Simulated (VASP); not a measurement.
BaO: geometry relaxation (part 4 of 5)

Continued. System: BaO (slab, 10 atoms in the cell). Method: Kohn-Sham DFT of a periodic cell, PBE, VASP PAW PBE potentials, recommended, no spin polarisation (VASP 6.6.1); cutoff 230 eV, 7×5×1 k-mesh, Gaussian smearing of 0.03 eV. 

Geometry of the input (Å; fractional positions):
```
3.6151  0.0000  0.0000
0.0000  5.1126  0.0000
0.0000  0.0000  21.2303
Ba 0.0000  0.0000  0.3297
Ba 0.5000  0.5000  0.4149
Ba 1.0000  1.0000  0.5000
Ba 0.5000  0.5000  0.5851
Ba 1.0000  1.0000  0.6703
O  0.0000  0.5000  0.3297
O  0.5000  0.0000  0.4149
O  0.0000  0.5000  0.5000
O  0.5000  0.0000  0.5851
O  0.0000  0.5000  0.6703
```

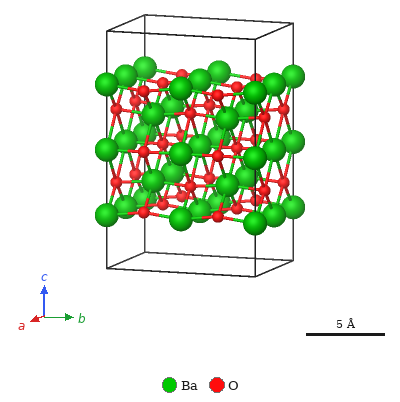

Fig. 1: The geometry at step 7, counting from 0 (ball-and-stick view of the 2 × 2 repeat of the cell, with the vacuum cut short, seen slightly off an axis).

Parts of OUTCAR, continued
```
 k-point     4 :       0.4286    0.0000    0.0000
  band No.  band energies     occupation
      1     -26.6577      2.00000
      2     -26.4595      2.00000
      3     -26.4367      2.00000
      4     -25.0932      2.00000
      5     -25.0730      2.00000
      6     -16.8414      2.00000
      7     -16.8060      2.00000
      8     -16.2722      2.00000
      9     -15.8960      2.00000
     10     -15.8605      2.00000
     11     -13.0297      2.00000
     12     -12.5528      2.00000
     13     -12.4259      2.00000
     14     -12.1688      2.00000
     15     -12.0002      2.00000
     16     -11.8863      2.00000
     17     -11.7353      2.00000
     18     -11.6210      2.00000
     19     -11.5981      2.00000
     20     -10.8501      2.00000
     21     -10.8038      2.00000
     22     -10.7838      2.00000
     23     -10.7516      2.00000
     24     -10.4546      2.00000
     25     -10.3045      2.00000
     26      -2.1410      2.00000
     27      -2.0124      2.00000
     28      -1.7182      2.00000
     29      -1.6548      2.00000
     30      -1.4609      2.00000
     31      -1.4226      2.00000
     32      -0.5831      2.00000
     33      -0.4789      2.00000
     34      -0.3800      2.00000
     35      -0.3620      2.00000
     36      -0.1491      2.00000
     37      -0.1146      2.00000
     38      -0.1008      2.00000
     39      -0.0081      2.00000
     40       0.0940      2.00000
     41       1.9861      0.00000
     42       2.5236      0.00000
     43       2.9716      0.00000
     44       3.0020      0.00000
     45       3.2818      0.00000
     46       3.4917      0.00000
     47       3.9776      0.00000
     48       4.0728      0.00000

 k-point     5 :       0.0000    0.2000    0.0000
  band No.  band energies     occupation
      1     -26.8250      2.00000
      2     -26.6324      2.00000
      3     -26.6096      2.00000
      4     -25.2584      2.00000
      5     -25.2403      2.00000
      6     -16.9885      2.00000
      7     -16.9233      2.00000
      8     -16.4968      2.00000
      9     -15.9906      2.00000
     10     -15.9174      2.00000
     11     -12.0625      2.00000
     12     -11.9789      2.00000
     13     -11.7463      2.00000
     14     -11.6752      2.00000
     15     -11.6054      2.00000
     16     -11.5476      2.00000
     17     -11.5072      2.00000
     18     -11.3877      2.00000
     19     -11.3640      2.00000
     20     -10.5033      2.00000
     21     -10.3898      2.00000
     22     -10.1245      2.00000
     23      -9.9722      2.00000
     24      -9.9434      2.00000
     25      -9.9174      2.00000
     26      -2.2966      2.00000
     27      -1.8337      2.00000
     28      -1.5988      2.00000
     29      -1.5512      2.00000
     30      -1.4103      2.00000
     31      -1.1702      2.00000
     32      -1.0882      2.00000
     33      -1.0838      2.00000
     34      -1.0592      2.00000
     35      -0.7235      2.00000
     36      -0.7072      2.00000
     37      -0.3669      2.00000
     38      -0.3481      2.00000
     39      -0.2418      2.00000
     40      -0.1665      2.00000
     41       1.5491      0.00000
     42       1.6125      0.00000
     43       1.7549      0.00000
     44       2.7109      0.00000
     45       2.8402      0.00000
     46       3.2683      0.00000
     47       3.9539      0.00000
     48       4.2128      0.00000

 [... the levels of 6 k-points are left out ...]

 k-point    12 :       0.4286    0.4000    0.0000
  band No.  band energies     occupation
      1     -26.6425      2.00000
      2     -26.4470      2.00000
      3     -26.4242      2.00000
      4     -25.0722      2.00000
      5     -25.0516      2.00000
      6     -17.1233      2.00000
      7     -17.0873      2.00000
      8     -16.6620      2.00000
      9     -16.2247      2.00000
     10     -16.1940      2.00000
     11     -12.9609      2.00000
     12     -12.5159      2.00000
     13     -12.4096      2.00000
     14     -12.0374      2.00000
     15     -11.8659      2.00000
     16     -11.7269      2.00000
     17     -11.1581      2.00000
     18     -11.0440      2.00000
     19     -10.9650      2.00000
     20     -10.6967      2.00000
     21     -10.6206      2.00000
     22     -10.5808      2.00000
     23     -10.3457      2.00000
     24      -9.9191      2.00000
     25      -9.9042      2.00000
     26      -2.3466      2.00000
     27      -2.3214      2.00000
     28      -2.1635      2.00000
     29      -1.9486      2.00000
     30      -1.8825      2.00000
     31      -1.8501      2.00000
     32      -1.8474      2.00000
     33      -1.7657      2.00000
     34      -1.7026      2.00000
     35      -1.3582      2.00000
     36      -1.3316      2.00000
     37      -0.8818      2.00000
     38      -0.7882      2.00000
     39      -0.3962      2.00000
     40      -0.2643      2.00000
     41       3.3765      0.00000
     42       3.4656      0.00000
     43       3.7935      0.00000
     44       4.1642      0.00000
     45       4.3449      0.00000
     46       4.5073      0.00000
     47       4.5963      0.00000
     48       4.6766      0.00000

------------------------ aborting loop because EDIFF is reached ----------------------------------------

 vacuum level on the upper side and lower side of the slab       (xc-potential included)        -0.527        -0.550

  FORCE on cell =-STRESS in cart. coord.  units (eV):
  Direction    XX          YY          ZZ          XY          YZ          ZX
  --------------------------------------------------------------------------------------
  -------------------------------------------------------------------------------------
  Total      -51.1937569    -54.4491828    -65.5043136      0.0000000      0.0000000      0.0000000
  in kB     -209.0286672   -222.3208609   -267.4599440      0.0000000      0.0000000      0.0000000
  external PRESSURE =    -232.9364907 kB  Pullay stress =       0.0000000 kB

 VOLUME and BASIS-vectors are now :
 -----------------------------------------------------------------------------
  energy-cutoff  :      230.00
  volume of cell :      392.39
      direct lattice vectors                 reciprocal lattice vectors
     3.615139960  0.000000000  0.000000000     0.276614463  0.000000000  0.000000000
     0.000000000  5.112580000  0.000000000     0.000000000  0.195595961  0.000000000
     0.000000000  0.000000000 21.230318070     0.000000000  0.000000000  0.047102450

 POSITION                                       TOTAL-FORCE (eV/Angst)
 -----------------------------------------------------------------------------------
      0.00000      0.00000      6.31786         0.000000     -0.000000      0.006119
      1.80757      2.55629      8.45037         0.000000     -0.000000      0.001120
      0.00000      0.00000     10.61511         0.000000     -0.000000      0.000000
      1.80757      2.55629     12.77985         0.000000     -0.000000     -0.001120
      0.00000      0.00000     14.91246         0.000000     -0.000000     -0.006119
      0.00000      2.55629      6.61005         0.000000      0.000000     -0.002004
      1.80757      5.11258      8.23828         0.000000     -0.000000      0.004806
      0.00000      2.55629     10.61511         0.000000     -0.000000      0.000000
      1.80757      0.00000     12.99194         0.000000     -0.000000     -0.004806
      0.00000      2.55629     14.62027         0.000000     -0.000000      0.002004
 -----------------------------------------------------------------------------------
    total drift:                                0.000000      0.000000      0.406605

  FREE ENERGIE OF THE ION-ELECTRON SYSTEM (eV)
  ---------------------------------------------------
  free  energy   TOTEN  =       -57.0200714329 eV

  energy  without entropy=      -57.0200714329  energy(sigma->0) =      -57.02007143

 reached required accuracy - stopping structural energy minimisation

 vacuum level on the upper side and lower side of the slab         1.985         1.962
```

CONTCAR
```
BaO
   1.00000000000000
     3.6151399600000000    0.0000000000000000    0.0000000000000000
     0.0000000000000000    5.1125800000000003    0.0000000000000000
     0.0000000000000000    0.0000000000000000   21.2303180699999992
  Ba              O
     5     5
Direct
     0.0000000000000000    0.0000000000000000    0.2975866699407689
     0.5000000000000000    0.5000000000000000    0.3980332662397404
     0.0000000000000000    0.0000000000000000    0.4999978199999973
     0.5000000000000000    0.5000000000000000    0.6019623737602613
     0.0000000000000000    0.0000000000000000    0.7024133300592308
     0.0000000000000000    0.5000000000000000    0.3113496391768941
     0.5000000000000000    1.0000000000000000    0.3880433162634651
     0.0000000000000000    0.5000000000000000    0.4999978199999973
     0.5000000000000000    0.0000000000000000    0.6119523237365363
     0.0000000000000000    0.5000000000000000    0.6886503608231060

  0.00000000E+00  0.00000000E+00  0.00000000E+00
  0.00000000E+00  0.00000000E+00  0.00000000E+00
  0.00000000E+00  0.00000000E+00  0.00000000E+00
  0.00000000E+00  0.00000000E+00  0.00000000E+00
  0.00000000E+00  0.00000000E+00  0.00000000E+00
  0.00000000E+00  0.00000000E+00  0.00000000E+00
  0.00000000E+00  0.00000000E+00  0.00000000E+00
  0.00000000E+00  0.00000000E+00  0.00000000E+00
  0.00000000E+00  0.00000000E+00  0.00000000E+00
  0.00000000E+00  0.00000000E+00  0.00000000E+00
```

Trajectory as extended XYZ (Å, eV, eV/Å), 15 frames, from step=0 to step=14
```
10
Lattice="3.6151 0.0000 0.0000 0.0000 5.1126 0.0000 0.0000 0.0000 21.2303" Properties=species:S:1:pos:R:3:forces:R:3 step=0 energy=-55.00240
Ba    0.0000    0.0000    7.0000    0.0000   0.0000  -2.0834
Ba    1.8076    2.5563    8.8076    0.0000   0.0000  -1.2765
Ba    0.0000    0.0000   10.6151    0.0000   0.0000   0.0000
Ba    1.8076    2.5563   12.4227    0.0000   0.0000   1.2765
Ba    0.0000    0.0000   14.2303    0.0000   0.0000   2.0834
O     0.0000    2.5563    7.0000    0.0000   0.0000  -0.0568
O     1.8076    0.0000    8.8076    0.0000   0.0000  -0.9890
O     0.0000    2.5563   10.6151    0.0000   0.0000   0.0000
O     1.8076    0.0000   12.4227    0.0000   0.0000   0.9890
O     0.0000    2.5563   14.2303    0.0000   0.0000   0.0568
10
Lattice="3.6151 0.0000 0.0000 0.0000 5.1126 0.0000 0.0000 0.0000 21.2303" Properties=species:S:1:pos:R:3:forces:R:3 step=1 energy=-55.56486
Ba    0.0000    5.1126    6.8995    0.0000   0.0000  -1.4361
Ba    1.8076    2.5563    8.7460    0.0000   0.0000  -0.4555
Ba    0.0000    5.1126   10.6151    0.0000   0.0000   0.0000
Ba    1.8076    2.5563   12.4843    0.0000   0.0000   0.4555
Ba    3.6151    5.1126   14.3308    0.0000   0.0000   1.4361
O     0.0000    2.5563    6.9973    0.0000   0.0000  -0.5213
O     1.8076    5.1126    8.7598    0.0000   0.0000  -1.1247
O     0.0000    2.5563   10.6151    0.0000   0.0000   0.0000
O     1.8076    5.1126   12.4704    0.0000   0.0000   1.1247
O     3.6151    2.5563   14.2331    0.0000   0.0000   0.5213
10
Lattice="3.6151 0.0000 0.0000 0.0000 5.1126 0.0000 0.0000 0.0000 21.2303" Properties=species:S:1:pos:R:3:forces:R:3 step=2 energy=-56.05974
Ba    0.0000    0.0000    6.6876    0.0000   0.0000  -0.1421
Ba    1.8076    2.5563    8.6161    0.0000   0.0000   1.2223
Ba    0.0000    0.0000   10.6151    0.0000   0.0000   0.0000
Ba    1.8076    2.5563   12.6141    0.0000   0.0000  -1.2223
Ba    0.0000    0.0000   14.5428    0.0000   0.0000   0.1421
O     0.0000    2.5563    6.9915    0.0000   0.0000  -1.7185
O     1.8076    0.0000    8.6592    0.0000   0.0000  -1.3854
O     0.0000    2.5563   10.6151    0.0000   0.0000   0.0000
O     1.8076    0.0000   12.5710    0.0000   0.0000   1.3854
O     0.0000    2.5563   14.2388    0.0000   0.0000   1.7185
10
Lattice="3.6151 0.0000 0.0000 0.0000 5.1126 0.0000 0.0000 0.0000 21.2303" Properties=species:S:1:pos:R:3:forces:R:3 step=3 energy=-56.48081
Ba    0.0000    5.1126    6.6099    0.0000   0.0000  -0.0677
Ba    1.8076    2.5563    8.6195    0.0000   0.0000   0.5325
Ba    0.0000    5.1126   10.6151    0.0000   0.0000   0.0000
Ba    1.8076    2.5563   12.6107    0.0000   0.0000  -0.5325
Ba    3.6151    5.1126   14.6204    0.0000   0.0000   0.0677
O     0.0000    2.5563    6.9226    0.0000   0.0000  -1.1525
O     1.8076    5.1126    8.5711    0.0000   0.0000  -0.9227
O     0.0000    2.5563   10.6151    0.0000   0.0000   0.0000
O     1.8076    5.1126   12.6592    0.0000   0.0000   0.9227
O     3.6151    2.5563   14.3077    0.0000   0.0000   1.1525
10
Lattice="3.6151 0.0000 0.0000 0.0000 5.1126 0.0000 0.0000 0.0000 21.2303" Properties=species:S:1:pos:R:3:forces:R:3 step=4 energy=-56.84395
Ba    0.0000    0.0000    6.3974    0.0000   0.0000   0.1330
Ba    1.8076    2.5563    8.6287    0.0000   0.0000  -1.1984
Ba    0.0000    0.0000   10.6151    0.0000   0.0000   0.0000
Ba    1.8076    2.5563   12.6015    0.0000   0.0000   1.1984
Ba    0.0000    0.0000   14.8329    0.0000   0.0000  -0.1330
O     0.0000    2.5563    6.7342    0.0000   0.0000   0.0583
O     1.8076    0.0000    8.3298    0.0000   0.0000   0.0918
O     0.0000    2.5563   10.6151    0.0000   0.0000   0.0000
O     1.8076    0.0000   12.9004    0.0000   0.0000  -0.0918
O     0.0000    2.5563   14.4961    0.0000   0.0000  -0.0583
10
Lattice="3.6151 0.0000 0.0000 0.0000 5.1126 0.0000 0.0000 0.0000 21.2303" Properties=species:S:1:pos:R:3:forces:R:3 step=5 energy=-56.85487
Ba    0.0000    0.0000    6.4264    0.0000   0.0000   0.1060
Ba    1.8076    2.5563    8.6275    0.0000   0.0000  -0.9731
Ba    0.0000    0.0000   10.6151    0.0000   0.0000   0.0000
Ba    1.8076    2.5563   12.6028    0.0000   0.0000   0.9731
Ba    0.0000    0.0000   14.8039    0.0000   0.0000  -0.1060
O     0.0000    2.5563    6.7599    0.0000   0.0000  -0.0752
O     1.8076    0.0000    8.3627    0.0000   0.0000  -0.0439
O     0.0000    2.5563   10.6151    0.0000   0.0000   0.0000
O     1.8076    0.0000   12.8675    0.0000   0.0000   0.0439
O     0.0000    2.5563   14.4704    0.0000   0.0000   0.0752
10
Lattice="3.6151 0.0000 0.0000 0.0000 5.1126 0.0000 0.0000 0.0000 21.2303" Properties=species:S:1:pos:R:3:forces:R:3 step=6 energy=-56.94344
Ba    0.0000    5.1126    6.3970    0.0000   0.0000   0.0600
Ba    1.8076    2.5563    8.5732    0.0000   0.0000  -0.6098
Ba    0.0000    5.1126   10.6151    0.0000   0.0000   0.0000
Ba    1.8076    2.5563   12.6570    0.0000   0.0000   0.6098
Ba    0.0000    5.1126   14.8333    0.0000   0.0000  -0.0600
O     0.0000    2.5563    6.7242    0.0000   0.0000  -0.0967
O     1.8076    5.1126    8.3200    0.0000   0.0000  -0.0016
O     0.0000    2.5563   10.6151    0.0000   0.0000   0.0000
O     1.8076    5.1126   12.9103    0.0000   0.0000   0.0016
O     3.6151    2.5563   14.5061    0.0000   0.0000   0.0967
10
Lattice="3.6151 0.0000 0.0000 0.0000 5.1126 0.0000 0.0000 0.0000 21.2303" Properties=species:S:1:pos:R:3:forces:R:3 step=7 energy=-57.01190
Ba    0.0000    0.0000    6.3258    0.0000   0.0000  -0.0597
Ba    1.8076    2.5563    8.4417    0.0000   0.0000   0.1621
Ba    0.0000    0.0000   10.6151    0.0000   0.0000   0.0000
Ba    1.8076    2.5563   12.7885    0.0000   0.0000  -0.1621
Ba    3.6151    0.0000   14.9045    0.0000   0.0000   0.0597
O     0.0000    2.5563    6.6375    0.0000   0.0000  -0.1607
O     1.8076    0.0000    8.2163    0.0000   0.0000   0.0828
O     0.0000    2.5563   10.6151    0.0000   0.0000   0.0000
O     1.8076    0.0000   13.0140    0.0000   0.0000  -0.0828
O     0.0000    2.5563   14.5928    0.0000   0.0000   0.1607
10
Lattice="3.6151 0.0000 0.0000 0.0000 5.1126 0.0000 0.0000 0.0000 21.2303" Properties=species:S:1:pos:R:3:forces:R:3 step=8 energy=-57.01356
Ba    0.0000    0.0000    6.3345    0.0000   0.0000  -0.0439
Ba    1.8076    2.5563    8.4578    0.0000   0.0000   0.0775
Ba    0.0000    0.0000   10.6151    0.0000   0.0000   0.0000
Ba    1.8076    2.5563   12.7725    0.0000   0.0000  -0.0775
Ba    0.0000    0.0000   14.8959    0.0000   0.0000   0.0439
O     0.0000    2.5563    6.6481    0.0000   0.0000  -0.1501
O     1.8076    0.0000    8.2289    0.0000   0.0000   0.0741
O     0.0000    2.5563   10.6151    0.0000   0.0000   0.0000
O     1.8076    0.0000   13.0013    0.0000   0.0000  -0.0741
O     0.0000    2.5563   14.5823    0.0000   0.0000   0.1501
10
Lattice="3.6151 0.0000 0.0000 0.0000 5.1126 0.0000 0.0000 0.0000 21.2303" Properties=species:S:1:pos:R:3:forces:R:3 step=9 energy=-57.01359
Ba    0.0000    0.0000    6.3363    0.0000   0.0000  -0.0403
Ba    1.8076    2.5563    8.4612    0.0000   0.0000   0.0602
Ba    0.0000    0.0000   10.6151    0.0000   0.0000   0.0000
Ba    1.8076    2.5563   12.7691    0.0000   0.0000  -0.0602
Ba    0.0000    0.0000   14.8940    0.0000   0.0000   0.0403
O     0.0000    2.5563    6.6503    0.0000   0.0000  -0.1476
O     1.8076    0.0000    8.2316    0.0000   0.0000   0.0724
O     0.0000    2.5563   10.6151    0.0000   0.0000   0.0000
O     1.8076    0.0000   12.9987    0.0000   0.0000  -0.0724
O     0.0000    2.5563   14.5800    0.0000   0.0000   0.1476
10
Lattice="3.6151 0.0000 0.0000 0.0000 5.1126 0.0000 0.0000 0.0000 21.2303" Properties=species:S:1:pos:R:3:forces:R:3 step=10 energy=-57.01763
Ba    0.0000    5.1126    6.3293    0.0000   0.0000  -0.0357
Ba    1.8076    2.5563    8.4591    0.0000   0.0000   0.0012
Ba    0.0000    0.0000   10.6151    0.0000   0.0000   0.0000
Ba    1.8076    2.5563   12.7711    0.0000   0.0000  -0.0012
Ba    3.6151    5.1126   14.9010    0.0000   0.0000   0.0357
O     0.0000    2.5563    6.6338    0.0000   0.0000  -0.0689
O     1.8076    0.0000    8.2320    0.0000   0.0000   0.0664
O     0.0000    2.5563   10.6151    0.0000   0.0000   0.0000
O     1.8076    0.0000   12.9983    0.0000   0.0000  -0.0664
O     0.0000    2.5563   14.5965    0.0000   0.0000   0.0689
10
Lattice="3.6151 0.0000 0.0000 0.0000 5.1126 0.0000 0.0000 0.0000 21.2303" Properties=species:S:1:pos:R:3:forces:R:3 step=11 energy=-57.01930
Ba    0.0000    0.0000    6.3211    0.0000   0.0000  -0.0293
Ba    1.8076    2.5563    8.4567    0.0000   0.0000  -0.0627
Ba    0.0000    0.0000   10.6151    0.0000   0.0000   0.0000
Ba    1.8076    2.5563   12.7735    0.0000   0.0000   0.0627
Ba    0.0000    0.0000   14.9092    0.0000   0.0000   0.0293
O     0.0000    2.5563    6.6145    0.0000   0.0000   0.0188
O     1.8076    0.0000    8.2324    0.0000   0.0000   0.0604
O     0.0000    2.5563   10.6151    0.0000   0.0000   0.0000
O     1.8076    0.0000   12.9978    0.0000   0.0000  -0.0604
O     0.0000    2.5563   14.6158    0.0000   0.0000  -0.0188
10
Lattice="3.6151 0.0000 0.0000 0.0000 5.1126 0.0000 0.0000 0.0000 21.2303" Properties=species:S:1:pos:R:3:forces:R:3 step=12 energy=-57.01998
Ba    0.0000    5.1126    6.3156    0.0000   0.0000   0.0247
Ba    1.8076    2.5563    8.4497    0.0000   0.0000   0.0099
Ba    0.0000    0.0000   10.6151    0.0000   0.0000   0.0000
Ba    1.8076    2.5563   12.7805    0.0000   0.0000  -0.0099
Ba    0.0000    5.1126   14.9148    0.0000   0.0000  -0.0247
O     3.6151    2.5563    6.6102    0.0000   0.0000  -0.0141
O     1.8076    0.0000    8.2386    0.0000   0.0000  -0.0088
O     0.0000    2.5563   10.6151    0.0000   0.0000   0.0000
O     1.8076    0.0000   12.9916    0.0000   0.0000   0.0088
O     0.0000    2.5563   14.6201    0.0000   0.0000   0.0141
10
Lattice="3.6151 0.0000 0.0000 0.0000 5.1126 0.0000 0.0000 0.0000 21.2303" Properties=species:S:1:pos:R:3:forces:R:3 step=13 energy=-57.02002
Ba    0.0000    0.0000    6.3166    0.0000   0.0000   0.0159
Ba    1.8076    2.5563    8.4510    0.0000   0.0000  -0.0031
Ba    0.0000    0.0000   10.6151    0.0000   0.0000   0.0000
Ba    1.8076    2.5563   12.7792    0.0000   0.0000   0.0031
Ba    0.0000    0.0000   14.9137    0.0000   0.0000  -0.0159
O     0.0000    2.5563    6.6111    0.0000   0.0000  -0.0082
O     1.8076    0.0000    8.2375    0.0000   0.0000   0.0053
O     0.0000    2.5563   10.6151    0.0000   0.0000   0.0000
O     1.8076    0.0000   12.9928    0.0000   0.0000  -0.0053
O     0.0000    2.5563   14.6193    0.0000   0.0000   0.0082
10
Lattice="3.6151 0.0000 0.0000 0.0000 5.1126 0.0000 0.0000 0.0000 21.2303" Properties=species:S:1:pos:R:3:forces:R:3 step=14 energy=-57.02007
Ba    0.0000    0.0000    6.3179    0.0000   0.0000   0.0061
Ba    1.8076    2.5563    8.4504    0.0000   0.0000   0.0011
Ba    0.0000    0.0000   10.6151    0.0000   0.0000   0.0000
Ba    1.8076    2.5563   12.7799    0.0000   0.0000  -0.0011
Ba    0.0000    0.0000   14.9125    0.0000   0.0000  -0.0061
O     0.0000    2.5563    6.6101    0.0000   0.0000  -0.0020
O     1.8076    5.1126    8.2383    0.0000   0.0000   0.0048
O     0.0000    2.5563   10.6151    0.0000   0.0000   0.0000
O     1.8076    0.0000   12.9919    0.0000   0.0000  -0.0048
O     0.0000    2.5563   14.6203    0.0000   0.0000   0.0020
```

(Continued in part 5 of 5.)

The PBE relaxation behind this (10 atoms in its input) took 6.3 min of wall time on 4 MPI ranks of Intel Xeon Platinum 8259CL (Skylake/Cascade Lake). The command was `mpirun -np 4 vasp_std > vasp.out`. The host was shared with other jobs.

Checking the settings:

A setting needs another look in the VASP run above. ENCUT = 230 eV lies below the default cutoff (ENMAX) of the O potential. An incomplete basis shows most in the stress, where it acts as a false pressure (Pulay stress), and so also in a relaxed cell. The usual choice for stresses is about 1.3 times the largest ENMAX.

The run was repeated with this line in the INCAR, and nothing else changed:

```
ENCUT = 520
```

|  | first run | second run |
| --- | --- | --- |
| pressure (GPa) | -23.29 | 3.64 |

With the change the pressure rises by 26.93 GPa. As far as this setting goes, the second run's values are the better ones. The other settings and the input cell are as before, and weren't tested.

Both runs used VASP 6.6.1, the later one in a build with local bug fixes that don't change this comparison. The second took 124 min on one core of an Intel Xeon Platinum 8375C, on a shared host.
